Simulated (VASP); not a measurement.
**Run report: CaTiO3, geometry relaxation (part 6 of 7)**

Continued. System: CaTiO3 (slab, 10 atoms in the cell). Method: Kohn-Sham DFT of a periodic cell, PBEsol, VASP PAW PBE potentials, recommended, no spin polarisation (VASP 6.6.1); cutoff 230 eV, 7×7×1 k-mesh, Gaussian smearing of 0.03 eV. 

Geometry of the input (Å; fractional positions):
```
3.5529  0.0000  0.0000
0.0000  3.5529  0.0000
0.0000  0.0000  19.3293
Ca 0.0000  0.0000  0.3621
Ca 0.0000  0.0000  0.5460
O  0.5000  0.5000  0.3621
O  0.0000  0.5000  0.4540
O  0.5000  0.0000  0.4540
O  0.5000  0.5000  0.5460
O  0.0000  0.5000  0.6379
O  0.5000  0.0000  0.6379
Ti 0.5000  0.5000  0.4540
Ti 0.5000  0.5000  0.6379
```

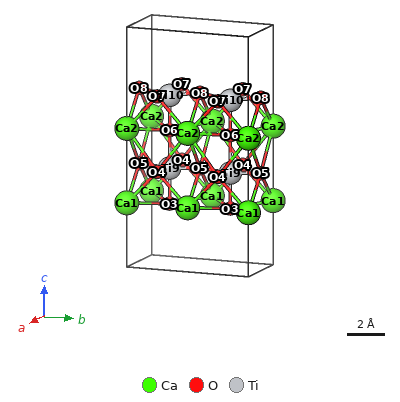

Fig. 1: The geometry at step 7, counting from 0 (ball-and-stick view of the 1 × 2 repeat of the cell, with the vacuum cut short, seen slightly off an axis; atoms are numbered from 1 in the order of the input).

### Parts of OUTCAR, continued
```
     44       2.8148      0.00000
     45       3.5528      0.00000
     46       3.6926      0.00000
     47       4.1969      0.00000
     48       4.2169      0.00000

 k-point     4 :       0.4286    0.0000    0.0000
  band No.  band energies     occupation
      1     -56.8893      2.00000
      2     -55.6925      2.00000
      3     -40.3804      2.00000
      4     -39.3031      2.00000
      5     -33.7919      2.00000
      6     -33.5357      2.00000
      7     -33.2773      2.00000
      8     -32.4571      2.00000
      9     -32.2745      2.00000
     10     -32.2232      2.00000
     11     -21.9054      2.00000
     12     -21.6527      2.00000
     13     -21.3662      2.00000
     14     -20.9693      2.00000
     15     -20.4895      2.00000
     16     -20.3457      2.00000
     17     -19.4983      2.00000
     18     -18.1904      2.00000
     19     -17.8897      2.00000
     20     -17.8077      2.00000
     21     -17.6655      2.00000
     22     -16.5635      2.00000
     23      -6.7433      2.00000
     24      -6.2497      2.00000
     25      -5.0294      2.00000
     26      -5.0285      2.00000
     27      -4.9759      2.00000
     28      -4.6402      2.00000
     29      -4.2320      2.00000
     30      -4.0058      2.00000
     31      -3.9798      2.00000
     32      -3.7597      2.00000
     33      -3.1906      2.00000
     34      -3.0638      2.00000
     35      -2.7784      2.00000
     36      -2.6480      2.00000
     37      -2.5348      2.00000
     38      -2.0415      2.00000
     39      -1.8908      2.00000
     40      -1.7976      2.00000
     41       1.9655      0.00000
     42       3.2933      0.00000
     43       3.5763      0.00000
     44       3.6364      0.00000
     45       3.6909      0.00000
     46       4.2486      0.00000
     47       4.4744      0.00000
     48       4.7452      0.00000

 k-point     5 :       0.1429    0.1429    0.0000
  band No.  band energies     occupation
      1     -56.8922      2.00000
      2     -55.6953      2.00000
      3     -40.3919      2.00000
      4     -39.3153      2.00000
      5     -33.5951      2.00000
      6     -33.5944      2.00000
      7     -33.2817      2.00000
      8     -32.2863      2.00000
      9     -32.2765      2.00000
     10     -32.2690      2.00000
     11     -21.7973      2.00000
     12     -21.5239      2.00000
     13     -21.4502      2.00000
     14     -20.6191      2.00000
     15     -20.5631      2.00000
     16     -20.4331      2.00000
     17     -19.4649      2.00000
     18     -19.0851      2.00000
     19     -18.1667      2.00000
     20     -18.0424      2.00000
     21     -17.7517      2.00000
     22     -17.3374      2.00000
     23      -5.6808      2.00000
     24      -5.2600      2.00000
     25      -4.9980      2.00000
     26      -4.4331      2.00000
     27      -4.2290      2.00000
     28      -3.9773      2.00000
     29      -3.5907      2.00000
     30      -3.4994      2.00000
     31      -3.4468      2.00000
     32      -3.1909      2.00000
     33      -2.9077      2.00000
     34      -2.6794      2.00000
     35      -2.6149      2.00000
     36      -2.5690      2.00000
     37      -2.3650      2.00000
     38      -1.5796      2.00000
     39      -1.5540      2.00000
     40      -0.4814      2.00000
     41       1.8670      0.00000
     42       1.8834      0.00000
     43       1.9290      0.00000
     44       2.1513      0.00000
     45       3.2572      0.00000
     46       3.2879      0.00000
     47       3.3885      0.00000
     48       3.7116      0.00000

 [... the levels of 4 k-points are left out ...]

 k-point    10 :       0.4286    0.4286    0.0000
  band No.  band energies     occupation
      1     -56.8811      2.00000
      2     -55.6844      2.00000
      3     -40.3610      2.00000
      4     -39.2831      2.00000
      5     -33.7809      2.00000
      6     -33.7809      2.00000
      7     -33.2645      2.00000
      8     -32.4472      2.00000
      9     -32.4472      2.00000
     10     -32.2629      2.00000
     11     -21.6556      2.00000
     12     -21.6306      2.00000
     13     -21.5899      2.00000
     14     -20.6500      2.00000
     15     -20.6160      2.00000
     16     -20.4219      2.00000
     17     -18.2404      2.00000
     18     -18.1410      2.00000
     19     -18.1073      2.00000
     20     -18.0092      2.00000
     21     -16.5295      2.00000
     22     -16.4845      2.00000
     23      -7.3626      2.00000
     24      -6.7460      2.00000
     25      -6.5327      2.00000
     26      -5.8318      2.00000
     27      -5.7571      2.00000
     28      -5.3246      2.00000
     29      -4.9890      2.00000
     30      -4.8198      2.00000
     31      -4.4988      2.00000
     32      -4.0479      2.00000
     33      -3.9885      2.00000
     34      -3.2823      2.00000
     35      -3.0384      2.00000
     36      -2.9137      2.00000
     37      -1.8944      2.00000
     38      -1.8505      2.00000
     39      -1.1824      2.00000
     40       0.7576      1.99899
     41       3.5171      0.00000
     42       3.5898      0.00000
     43       4.0515      0.00000
     44       4.1556      0.00000
     45       4.4919      0.00000
     46       4.5329      0.00000
     47       4.8703      0.00000
     48       4.9354      0.00000

------------------------ aborting loop because EDIFF is reached ----------------------------------------

 vacuum level on the upper side and lower side of the slab       (xc-potential included)         0.935        -2.326

  FORCE on cell =-STRESS in cart. coord.  units (eV):
  Direction    XX          YY          ZZ          XY          YZ          ZX
  --------------------------------------------------------------------------------------
  -------------------------------------------------------------------------------------
  Total      -55.4073265    -55.4073265    -81.0036444      0.0000000     -0.0000000      0.0000000
  in kB     -363.8313547   -363.8313547   -531.9091807      0.0000000     -0.0000000      0.0000000
  external PRESSURE =    -419.8572967 kB  Pullay stress =       0.0000000 kB

 VOLUME and BASIS-vectors are now :
 -----------------------------------------------------------------------------
  energy-cutoff  :      230.00
  volume of cell :      243.99
      direct lattice vectors                 reciprocal lattice vectors
     3.552880000  0.000000000  0.000000000     0.281461800  0.000000000  0.000000000
     0.000000000  3.552880000  0.000000000     0.000000000  0.281461800  0.000000000
     0.000000000  0.000000000 19.329320000     0.000000000  0.000000000  0.051734877

 POSITION                                       TOTAL-FORCE (eV/Angst)
 -----------------------------------------------------------------------------------
      3.55288      3.55288      6.78110        -0.000000      0.000000      0.001466
      3.55288      3.55288     10.80465        -0.000000     -0.000000      0.005389
      1.77644      1.77644      6.52151        -0.000000      0.000000      0.002541
      0.00000      1.77644      8.62094        -0.000000      0.000000     -0.000664
      1.77644      3.55288      8.62094         0.000000      0.000000     -0.000664
      1.77644      1.77644     10.60406        -0.000000     -0.000000     -0.004054
      3.55288      1.77644     12.75319         0.000000      0.000000     -0.003912
      1.77644      0.00000     12.75319        -0.000000      0.000000     -0.003912
      1.77644      1.77644      8.47302        -0.000000      0.000000      0.000461
      1.77644      1.77644     12.49043        -0.000000      0.000000      0.003351
 -----------------------------------------------------------------------------------
    total drift:                                0.000000     -0.000000      0.010176

  FREE ENERGIE OF THE ION-ELECTRON SYSTEM (eV)
  ---------------------------------------------------
  free  energy   TOTEN  =       -82.1254806172 eV

  energy  without entropy=      -82.1254688682  energy(sigma->0) =      -82.12547474

 reached required accuracy - stopping structural energy minimisation

 vacuum level on the upper side and lower side of the slab         5.562         2.159
```

### CONTCAR
```
CaTiO3
   1.00000000000000
     3.5528800000000000    0.0000000000000000    0.0000000000000000
     0.0000000000000000    3.5528800000000000    0.0000000000000000
     0.0000000000000000    0.0000000000000000   19.3293199999999992
  Ca              O               Ti
     2     6     2
Direct
     1.0000000000000000    1.0000000000000000    0.3508195762221029
     1.0000000000000000    1.0000000000000000    0.5589771148948587
     0.5000000000000000    0.5000000000000000    0.3373896754831996
     0.0000000000000000    0.5000000000000000    0.4460033767017095
     0.5000000000000000    1.0000000000000000    0.4460033767017095
     0.5000000000000000    0.5000000000000000    0.5485997270600196
     1.0000000000000000    0.5000000000000000    0.6597849028314455
     0.5000000000000000    0.0000000000000000    0.6597849028314455
     0.5000000000000000    0.5000000000000000    0.4383506495698095
     0.5000000000000000    0.5000000000000000    0.6461906077036987

  0.00000000E+00  0.00000000E+00  0.00000000E+00
  0.00000000E+00  0.00000000E+00  0.00000000E+00
  0.00000000E+00  0.00000000E+00  0.00000000E+00
  0.00000000E+00  0.00000000E+00  0.00000000E+00
  0.00000000E+00  0.00000000E+00  0.00000000E+00
  0.00000000E+00  0.00000000E+00  0.00000000E+00
  0.00000000E+00  0.00000000E+00  0.00000000E+00
  0.00000000E+00  0.00000000E+00  0.00000000E+00
  0.00000000E+00  0.00000000E+00  0.00000000E+00
  0.00000000E+00  0.00000000E+00  0.00000000E+00
```

### Trajectory as extended XYZ (Å, eV, eV/Å), 21 of the 24 frames kept, from step=0 to step=23
```
10
Lattice="3.5529 0.0000 0.0000 0.0000 3.5529 0.0000 0.0000 0.0000 19.3293" Properties=species:S:1:pos:R:3:forces:R:3 step=0 energy=-79.94786
Ca    0.0000    0.0000    7.0000    0.0000   0.0000   0.8299
Ca    0.0000    0.0000   10.5529    0.0000   0.0000   0.9930
O     1.7764    1.7764    7.0000    0.0000   0.0000  -7.0411
O     0.0000    1.7764    8.7764    0.0000   0.0000   0.0108
O     1.7764    0.0000    8.7764    0.0000   0.0000   0.0108
O     1.7764    1.7764   10.5529    0.0000   0.0000   1.5484
O     0.0000    1.7764   12.3293    0.0000   0.0000   0.9647
O     1.7764    0.0000   12.3293    0.0000   0.0000   0.9647
Ti    1.7764    1.7764    8.7764    0.0000   0.0000  -0.8138
Ti    1.7764    1.7764   12.3293    0.0000   0.0000   2.5327
10
Lattice="3.5529 0.0000 0.0000 0.0000 3.5529 0.0000 0.0000 0.0000 19.3293" Properties=species:S:1:pos:R:3:forces:R:3 step=1 energy=-81.05931
Ca    3.5529    3.5529    7.0400    0.0000   0.0000  -1.5314
Ca    3.5529    3.5529   10.6008    0.0000   0.0000   0.9344
O     1.7764    1.7764    6.6603    0.0000   0.0000   1.8411
O     3.5529    1.7764    8.7770    0.0000   0.0000  -0.2826
O     1.7764    3.5529    8.7770    0.0000   0.0000  -0.2826
O     1.7764    1.7764   10.6276    0.0000   0.0000  -1.0347
O     3.5529    1.7764   12.3759    0.0000   0.0000   1.0058
O     1.7764    0.0000   12.3759    0.0000   0.0000   1.0058
Ti    1.7764    1.7764    8.7372    0.0000   0.0000  -2.9387
Ti    1.7764    1.7764   12.4515    0.0000   0.0000   1.2829
10
Lattice="3.5529 0.0000 0.0000 0.0000 3.5529 0.0000 0.0000 0.0000 19.3293" Properties=species:S:1:pos:R:3:forces:R:3 step=2 energy=-81.08763
Ca    0.0000    0.0000    7.0338    0.0000   0.0000  -1.1712
Ca    0.0000    0.0000   10.5933    0.0000   0.0000   0.9348
O     1.7764    1.7764    6.7136    0.0000   0.0000   0.9632
O     0.0000    1.7764    8.7769    0.0000   0.0000  -0.2196
O     1.7764    0.0000    8.7769    0.0000   0.0000  -0.2196
O     1.7764    1.7764   10.6159    0.0000   0.0000  -0.7511
O     0.0000    1.7764   12.3686    0.0000   0.0000   0.9994
O     1.7764    0.0000   12.3686    0.0000   0.0000   0.9994
Ti    1.7764    1.7764    8.7433    0.0000   0.0000  -2.9934
Ti    1.7764    1.7764   12.4323    0.0000   0.0000   1.4582
10
Lattice="3.5529 0.0000 0.0000 0.0000 3.5529 0.0000 0.0000 0.0000 19.3293" Properties=species:S:1:pos:R:3:forces:R:3 step=3 energy=-81.47846
Ca    3.5529    3.5529    6.9895    0.0000   0.0000  -0.6934
Ca    3.5529    3.5529   10.6494    0.0000   0.0000   0.5724
O     1.7764    1.7764    6.6700    0.0000   0.0000  -0.2430
O     3.5529    1.7764    8.7668    0.0000   0.0000  -0.6501
O     1.7764    3.5529    8.7668    0.0000   0.0000  -0.6501
O     1.7764    1.7764   10.6002    0.0000   0.0000   0.2618
O     3.5529    1.7764   12.4274    0.0000   0.0000   0.9678
O     1.7764    0.0000   12.4274    0.0000   0.0000   0.9678
Ti    1.7764    1.7764    8.5932    0.0000   0.0000   0.4797
Ti    1.7764    1.7764   12.5323    0.0000   0.0000  -1.0130
10
Lattice="3.5529 0.0000 0.0000 0.0000 3.5529 0.0000 0.0000 0.0000 19.3293" Properties=species:S:1:pos:R:3:forces:R:3 step=5 energy=-81.70065
Ca    3.5529    3.5529    6.9413    0.0000   0.0000  -0.4902
Ca    3.5529    3.5529   10.6960    0.0000   0.0000   0.3499
O     1.7764    1.7764    6.6402    0.0000   0.0000  -0.2593
O     3.5529    1.7764    8.7319    0.0000   0.0000  -0.4228
O     1.7764    3.5529    8.7319    0.0000   0.0000  -0.4228
O     1.7764    1.7764   10.6089    0.0000   0.0000  -0.1021
O     3.5529    1.7764   12.4942    0.0000   0.0000   0.9195
O     1.7764    0.0000   12.4942    0.0000   0.0000   0.9195
Ti    1.7764    1.7764    8.5665    0.0000   0.0000   0.4416
Ti    1.7764    1.7764   12.5181    0.0000   0.0000  -0.9332
10
Lattice="3.5529 0.0000 0.0000 0.0000 3.5529 0.0000 0.0000 0.0000 19.3293" Properties=species:S:1:pos:R:3:forces:R:3 step=6 energy=-82.06009
Ca    0.0000    0.0000    6.8013    0.0000   0.0000   0.0416
Ca    0.0000    0.0000   10.8300    0.0000   0.0000  -0.1302
O     1.7764    1.7764    6.5550    0.0000   0.0000  -0.2162
O     0.0000    1.7764    8.6283    0.0000   0.0000   0.1518
O     1.7764    0.0000    8.6283    0.0000   0.0000   0.1518
O     1.7764    1.7764   10.6367    0.0000   0.0000  -1.6533
O     0.0000    1.7764   12.6885    0.0000   0.0000   0.3627
O     1.7764    0.0000   12.6885    0.0000   0.0000   0.3627
Ti    1.7764    1.7764    8.5019    0.0000   0.0000  -0.0584
Ti    1.7764    1.7764   12.4648    0.0000   0.0000   0.9874
10
Lattice="3.5529 0.0000 0.0000 0.0000 3.5529 0.0000 0.0000 0.0000 19.3293" Properties=species:S:1:pos:R:3:forces:R:3 step=7 energy=-82.05787
Ca    0.0000    3.5529    6.7556    0.0000   0.0000   0.1249
Ca    0.0000    0.0000   10.8694    0.0000   0.0000  -0.7834
O     1.7764    1.7764    6.5156    0.0000   0.0000   0.0014
O     3.5529    1.7764    8.6002    0.0000   0.0000   0.0995
O     1.7764    0.0000    8.6002    0.0000   0.0000   0.0995
O     1.7764    1.7764   10.5669    0.0000   0.0000   1.8736
O     0.0000    1.7764   12.7721    0.0000   0.0000  -0.0501
O     1.7764    0.0000   12.7721    0.0000   0.0000  -0.0501
Ti    1.7764    1.7764    8.4770    0.0000   0.0000  -0.5762
Ti    1.7764    1.7764   12.4940    0.0000   0.0000  -0.7391
10
Lattice="3.5529 0.0000 0.0000 0.0000 3.5529 0.0000 0.0000 0.0000 19.3293" Properties=species:S:1:pos:R:3:forces:R:3 step=8 energy=-82.10737
Ca    0.0000    0.0000    6.7791    0.0000   0.0000   0.0825
Ca    0.0000    0.0000   10.8491    0.0000   0.0000  -0.4506
O     1.7764    1.7764    6.5359    0.0000   0.0000  -0.1066
O     0.0000    1.7764    8.6147    0.0000   0.0000   0.1309
O     1.7764    0.0000    8.6147    0.0000   0.0000   0.1309
O     1.7764    1.7764   10.6029    0.0000   0.0000   0.1514
O     0.0000    1.7764   12.7290    0.0000   0.0000   0.1621
O     1.7764    0.0000   12.7290    0.0000   0.0000   0.1621
Ti    1.7764    1.7764    8.4898    0.0000   0.0000  -0.2970
Ti    1.7764    1.7764   12.4790    0.0000   0.0000   0.0343
10
Lattice="3.5529 0.0000 0.0000 0.0000 3.5529 0.0000 0.0000 0.0000 19.3293" Properties=species:S:1:pos:R:3:forces:R:3 step=9 energy=-82.12044
Ca    0.0000    0.0000    6.7789    0.0000   0.0000   0.0642
Ca    0.0000    0.0000   10.8329    0.0000   0.0000  -0.2516
O     1.7764    1.7764    6.5281    0.0000   0.0000  -0.1365
O     0.0000    1.7764    8.6180    0.0000   0.0000   0.0488
O     1.7764    0.0000    8.6180    0.0000   0.0000   0.0488
O     1.7764    1.7764   10.6036    0.0000   0.0000   0.0528
O     0.0000    1.7764   12.7429    0.0000   0.0000   0.0654
O     1.7764    0.0000   12.7429    0.0000   0.0000   0.0654
Ti    1.7764    1.7764    8.4750    0.0000   0.0000  -0.0360
Ti    1.7764    1.7764   12.4828    0.0000   0.0000   0.0787
10
Lattice="3.5529 0.0000 0.0000 0.0000 3.5529 0.0000 0.0000 0.0000 19.3293" Properties=species:S:1:pos:R:3:forces:R:3 step=10 energy=-82.12366
Ca    0.0000    0.0000    6.7787    0.0000   0.0000   0.0489
Ca    0.0000    0.0000   10.8198    0.0000   0.0000  -0.0858
O     1.7764    1.7764    6.5217    0.0000   0.0000  -0.1665
O     0.0000    1.7764    8.6207    0.0000   0.0000  -0.0238
O     1.7764    0.0000    8.6207    0.0000   0.0000  -0.0238
O     1.7764    1.7764   10.6042    0.0000   0.0000  -0.0229
O     0.0000    1.7764   12.7542    0.0000   0.0000  -0.0132
O     1.7764    0.0000   12.7542    0.0000   0.0000  -0.0132
Ti    1.7764    1.7764    8.4629    0.0000   0.0000   0.1804
Ti    1.7764    1.7764   12.4860    0.0000   0.0000   0.1198
10
Lattice="3.5529 0.0000 0.0000 0.0000 3.5529 0.0000 0.0000 0.0000 19.3293" Properties=species:S:1:pos:R:3:forces:R:3 step=12 energy=-82.12496
Ca    0.0000    0.0000    6.7802    0.0000   0.0000  -0.0146
Ca    0.0000    0.0000   10.8147    0.0000   0.0000  -0.0547
O     1.7764    1.7764    6.5154    0.0000   0.0000   0.0440
O     0.0000    1.7764    8.6204    0.0000   0.0000  -0.0200
O     1.7764    0.0000    8.6204    0.0000   0.0000  -0.0200
O     1.7764    1.7764   10.6036    0.0000   0.0000   0.0588
O     0.0000    1.7764   12.7559    0.0000   0.0000  -0.0106
O     1.7764    0.0000   12.7559    0.0000   0.0000  -0.0106
Ti    1.7764    1.7764    8.4662    0.0000   0.0000   0.0228
Ti    1.7764    1.7764   12.4903    0.0000   0.0000   0.0049
10
Lattice="3.5529 0.0000 0.0000 0.0000 3.5529 0.0000 0.0000 0.0000 19.3293" Properties=species:S:1:pos:R:3:forces:R:3 step=13 energy=-82.12524
Ca    0.0000    0.0000    6.7797    0.0000   0.0000  -0.0102
Ca    0.0000    0.0000   10.8114    0.0000   0.0000  -0.0199
O     1.7764    1.7764    6.5164    0.0000   0.0000   0.0385
O     0.0000    1.7764    8.6195    0.0000   0.0000  -0.0053
O     1.7764    0.0000    8.6195    0.0000   0.0000  -0.0053
O     1.7764    1.7764   10.6062    0.0000   0.0000  -0.0384
O     0.0000    1.7764   12.7557    0.0000   0.0000  -0.0067
O     1.7764    0.0000   12.7557    0.0000   0.0000  -0.0067
Ti    1.7764    1.7764    8.4678    0.0000   0.0000   0.0172
Ti    1.7764    1.7764   12.4912    0.0000   0.0000   0.0369
10
Lattice="3.5529 0.0000 0.0000 0.0000 3.5529 0.0000 0.0000 0.0000 19.3293" Properties=species:S:1:pos:R:3:forces:R:3 step=14 energy=-82.12525
Ca    0.0000    0.0000    6.7796    0.0000   0.0000  -0.0095
Ca    0.0000    0.0000   10.8107    0.0000   0.0000  -0.0112
O     1.7764    1.7764    6.5167    0.0000   0.0000   0.0369
O     0.0000    1.7764    8.6193    0.0000   0.0000  -0.0023
O     1.7764    0.0000    8.6193    0.0000   0.0000  -0.0023
O     1.7764    1.7764   10.6068    0.0000   0.0000  -0.0589
O     0.0000    1.7764   12.7556    0.0000   0.0000  -0.0059
O     1.7764    0.0000   12.7556    0.0000   0.0000  -0.0059
Ti    1.7764    1.7764    8.4681    0.0000   0.0000   0.0153
Ti    1.7764    1.7764   12.4914    0.0000   0.0000   0.0438
```

(Continued in part 7 of 7.)

The PBEsol relaxation behind this (10 atoms in its input) took 7.5 min of wall time on 4 MPI ranks of Intel Xeon 6975P-C (Granite Rapids). Launch command: `mpirun -np 4 vasp_std > vasp.out`. The host was shared with other jobs, which can slow a run.

Checking the settings:

A setting needs another look in the VASP run above. ENCUT = 230 eV lies below the default cutoff (ENMAX) of the O potential. An incomplete basis shows most in the stress, where it acts as a false pressure (Pulay stress), and so also in a relaxed cell. The usual choice for stresses is about 1.3 times the largest ENMAX.

The run was repeated with this line in the INCAR, all else as before:

```
ENCUT = 520
```

|  | first run | second run |
| --- | --- | --- |
| pressure (GPa) | -41.99 | 10.58 |
| gap on the k mesh (eV) | 0.13 | 0.44 |

With the change the pressure rises by 52.57 GPa and the gap rises by 0.31 eV. As far as this setting goes, the second run's values are the better ones. The other settings and the input cell are as before, and weren't tested.

Both runs used VASP 6.6.1, the later one in a build with local bug fixes that don't change this comparison. The second took 147 min on one core of an Intel Xeon Platinum 8375C, on a shared host.
